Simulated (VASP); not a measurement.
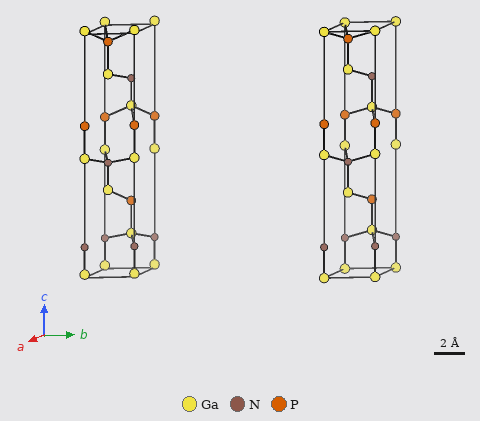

Two geometries of a crystal of Ga2PN (a generated structure, set up in R3m), drawn at one scale. One is the start of a relaxation, the other its converged end. Style: ball-and-stick. Shown: the conventional cell (3 times the calculation's cell), slightly off an axis. Lengths and directions refer to the drawn axes.

Theory: Kohn-Sham DFT of a periodic cell, LDA, VASP PAW LDA potentials, recommended in VASP 6.6.1. (plane-wave cutoff 300 eV; k-point mesh 4 × 4 × 4; occupations gaussian; smearing width 0.02 eV; no spin polarisation)

### Which of the two is the end point?

The left one is the relaxed one. The run lets cell and atoms move. Over 14 geometry steps the energy falls by 0.870 eV per cell of the calculation. Largest force component: 2.2 eV/Å at the start, 0.005 eV/Å at the end. Pressure: −4.95 GPa at the start and 0.09 GPa at the end. A Ga atom moves most relative to the cell: 0.22 Å along +c. By element the largest moves are Ga 0.22 Å, P 0.04 Å. N stays in place. Cell: a = b 3.521 → 3.433 Å (−2.5 %), c 17.249 → 17.064 Å (−1.1 %). Volume −6.0 %. Some distances before and after: Ga–N 2.156 → 1.912 Å, Ga–P 2.156 → 2.285 Å, Ga–N 2.156 → 2.048 Å, Ga–P 2.156 → 2.208 Å. Bond angles that change, for instance: Ga–P–Ga 109.5° → 102.0°, P–Ga–P 109.5° → 102.0°, Ga–P–Ga 109.5° → 116.2°. The space group stays R3m (No. 160).

Timing: the LDA cell relaxation behind this (4 atoms in its input) took 28 s (wall time) on one MPI rank of Intel Xeon 6975P-C (Granite Rapids). The command was `mpirun -np 1 vasp_std > vasp.out`. The host was shared, so the time is rough.

Checking the settings:

There is a fault in the input of the VASP run above. ENCUT = 300 eV lies below the default cutoff (ENMAX) of the N potential. An incomplete basis shows most in the stress, where it acts as a false pressure (Pulay stress), and so also in a relaxed cell. The usual choice for stresses is about 1.3 times the largest ENMAX.

So the calculation was run again with this line in the INCAR, all else as before:

```
ENCUT = 520
```

|  | first run | second run |
| --- | --- | --- |
| relaxed volume per atom (Å³) | 14.51 | 15.23 |
| relaxed length of the first cell vector (Å) | 3.433 | 3.491 |
| relaxed length of the third cell vector (Å) | 6.023 | 6.115 |

With the change the relaxed volume per atom grows by 0.72 Å³ (5.0 %). As far as this setting goes, the second run's values are the better ones. The other settings and the input cell are as before, and weren't tested. The table's cell vectors are those of the input file, which needn't be the axes named or drawn above.

Both runs used VASP 6.6.1, the later one in a build with local bug fixes that don't change this comparison. The second took 131 s on one core of an Intel Xeon Platinum 8259CL, on a shared host.
